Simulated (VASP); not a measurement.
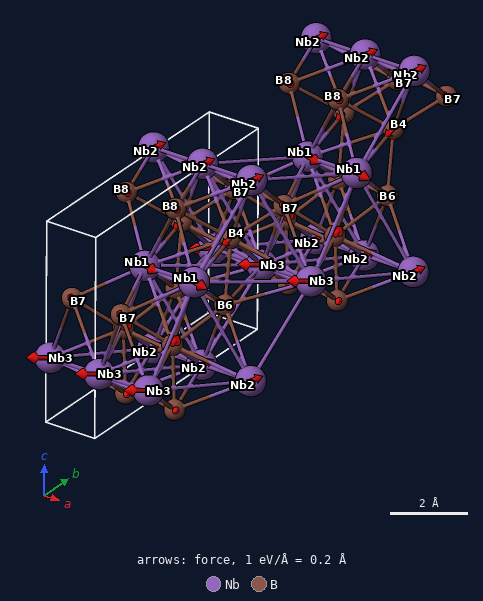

Starting geometry of crystalline Nb3B5 (a generated structure, set up in P1) with the computed forces as red arrows. Style: ball-and-stick. Shown: the cell of the calculation, reduced to other axes, repeated 2 × 2 × 1 with one cell outlined, slightly off an axis. Lengths and directions refer to the drawn axes.

The run lets cell and atoms move.

Level of theory: Kohn-Sham DFT of a periodic cell, PBE, VASP PAW PBE potentials, recommended in VASP 6.6.1.

Input
```
SYSTEM = Nb3B5
ALGO = Fast
EDIFF = 1E-5
EDIFFG = -0.03
ENCUT = 520
GGA = PE
IBRION = 2
ISIF = 3
ISMEAR = 0
ISYM = 0
KPAR = 4
LASPH = .TRUE.
LCHARG = .FALSE.
LREAL = Auto
LWAVE = .FALSE.
NELM = 80
NSW = 110
PREC = Normal
SIGMA = 0.15
```

Command:
```bash
cat potpaw_PBE.64/Nb_sv/POTCAR potpaw_PBE.64/B/POTCAR > POTCAR
mpirun -np 4 vasp_std > vasp.out
```

Question: What follows when this structure is relaxed?

Answer: It isn't relaxed: the largest force vector, on a Nb atom, is 3.95 eV/Å. The atoms end up moving mostly along the starting forces (cosine between the two patterns 0.94). The atom that moves furthest relative to the cell is a Nb atom (0.14 Å along [0 −3 2]). Largest moves by element: Nb 0.14 Å, B 0.10 Å. Cell: a 3.165 → 3.211 Å (+1.5 %), b 5.294 → 5.409 Å (+2.2 %), c 5.309 → 5.409 Å (+1.9 %), α 60.4° → 60.0°, β 89.3° → 90.0°, γ 89.2° → 90.0°. Volume +5.2 %. Among the contacts that change: Nb–Nb 2.918 → 3.168 Å, B–Nb 2.204 → 2.433 Å, Nb–Nb 2.862 → 3.035 Å, B–Nb 2.266 → 2.420 Å. The space group (tolerance 0.01 Å) goes from P1 (No. 1) to P-62m (No. 189). The energy falls by 106 meV per atom in 10 geometry steps. Largest force component: 3.9 eV/Å at the start, 0.02 eV/Å at the end. Pressure: 18.14 GPa at the start and −0.09 GPa at the end.

Cost: the PBE cell relaxation behind this (8 atoms in its input) took 11 min of wall time on 4 MPI ranks of AMD EPYC 7R43 (Zen 3). The host was shared with other jobs.

Checking the settings:

There is a warning in the output of the VASP run above:

```
You have a (more or less) 'small supercell' and for smaller cells
it is recommended to use the reciprocal-space projection scheme!
The real-space optimization is not efficient for small cells and it
is also less accurate ...
Therefore, set LREAL=.FALSE. in the INCAR file.
```

LREAL = Auto evaluates the projectors on a real-space grid. That approximation is meant to save time in large cells, and LREAL = .FALSE. avoids its error.

The run was repeated with this line in the INCAR, and nothing else changed:

```
LREAL = .FALSE.
```

The warning no longer appears.

|  | first run | second run |
| --- | --- | --- |
| relaxed length of the first cell vector (Å) | 5.409 | 5.410 |
| relaxed length of the third cell vector (Å) | 3.211 | 3.211 |

Here the values hardly move, which could only be known by checking. The table's cell vectors are those of the input file, which needn't be the axes named or drawn above.

Both runs used VASP 6.6.1, the later one in a build with local bug fixes. The second took 20 min on one core of an Intel Xeon Platinum 8375C, on a shared host.
